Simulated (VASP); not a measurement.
## Geometry relaxation, with input and output: Be$_{3}$CdO$_{4}$ (part 4 of 4)

Continued. System: Be$_{3}$CdO$_{4}$ (8 atoms in the cell). Method: Kohn-Sham DFT of a periodic cell, PBE, VASP PAW PBE potentials, recommended, no spin polarisation (VASP 6.6.1); cutoff 520 eV, 6×6×2 k-mesh, Gaussian smearing of 0.05 eV. The structure was built on a prototype by a generator; it need not be a known phase.

Geometry of the input (Å; fractional positions):
```
2.9045  0.0498  0.0046
0.0498  2.8473  -0.0289
0.0142  -0.0882  8.6962
Be 0.5111  0.4998  0.7140
Be 0.9998  0.9939  0.5031
Be 0.5115  0.5029  0.2760
Cd 0.9978  0.0052  0.9871
O  0.9785  0.4802  0.6061
O  0.5562  0.9969  0.7881
O  0.4932  0.9284  0.3876
O  0.9989  0.5213  0.1893
```

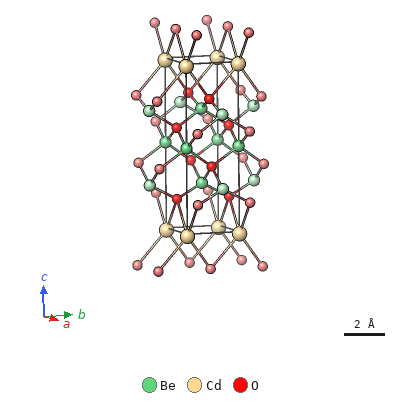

**Figure 1.** The starting structure (ball-and-stick view of the cell of the calculation, set on other vectors, seen slightly off an axis; neighbours outside the cell are drawn fainter).

### Summary

| quantity | value |
| --- | --- |
| outcome | converged |
| space group (tolerance 0.01 Å) | P1 (1) → C2 (5) |
| electrons treated | 42 |
| free energy | −49.1377 eV |
| Fermi energy | 3.202 eV |
| gap on the k-point mesh | 1.76 eV |
| pressure | 0.03 GPa |
| final volume | 71.35 Å³ |
| largest force (length of the vector) at the end | 0.014 eV/Å |
| final cell | a = 2.861 Å, b = 2.862 Å, c = 8.714 Å, α = 89.86°, β = 90.16°, γ = 90.02° |
| hardware | 1 thread of Intel Xeon (Sapphire Rapids), 128 GiB of memory available, shared host |
| wall time | 2.9 min |
| peak memory | 0.17 GiB |

Refining the calculation:

There is a warning in the output of the VASP run above:

```
You have a (more or less) 'small supercell' and for smaller cells
it is recommended to use the reciprocal-space projection scheme!
The real-space optimization is not efficient for small cells and it
is also less accurate ...
Therefore, set LREAL=.FALSE. in the INCAR file.
```

LREAL = Auto evaluates the projectors on a real-space grid. That approximation is meant to save time in large cells, and LREAL = .FALSE. avoids its error.

So the calculation was run again with this line in the INCAR, and nothing else changed:

```
LREAL = .FALSE.
```

The warning no longer appears.

|  | first run | second run |
| --- | --- | --- |
| energy per atom, σ → 0 (eV) | -6.1422 | -6.1420 |
| relaxed volume per atom (Å³) | 8.92 | 8.92 |
| relaxed length of the first cell vector (Å) | 2.861 | 2.861 |
| relaxed length of the second cell vector (Å) | 2.862 | 2.862 |
| relaxed length of the third cell vector (Å) | 8.714 | 8.716 |
| gap on the k mesh (eV) | 1.76 | 1.76 |

Here the values hardly move, which could only be known by checking.

Both runs used VASP 6.6.1, the later one in a build with local bug fixes. The second took 132 s on one core of an Intel Xeon 6975P-C, on a shared host.

Launch command:

```sh
cat potpaw_PBE.64/Be/POTCAR potpaw_PBE.64/Cd/POTCAR potpaw_PBE.64/O/POTCAR > POTCAR
mpirun -np 1 vasp_std > vasp.out
```
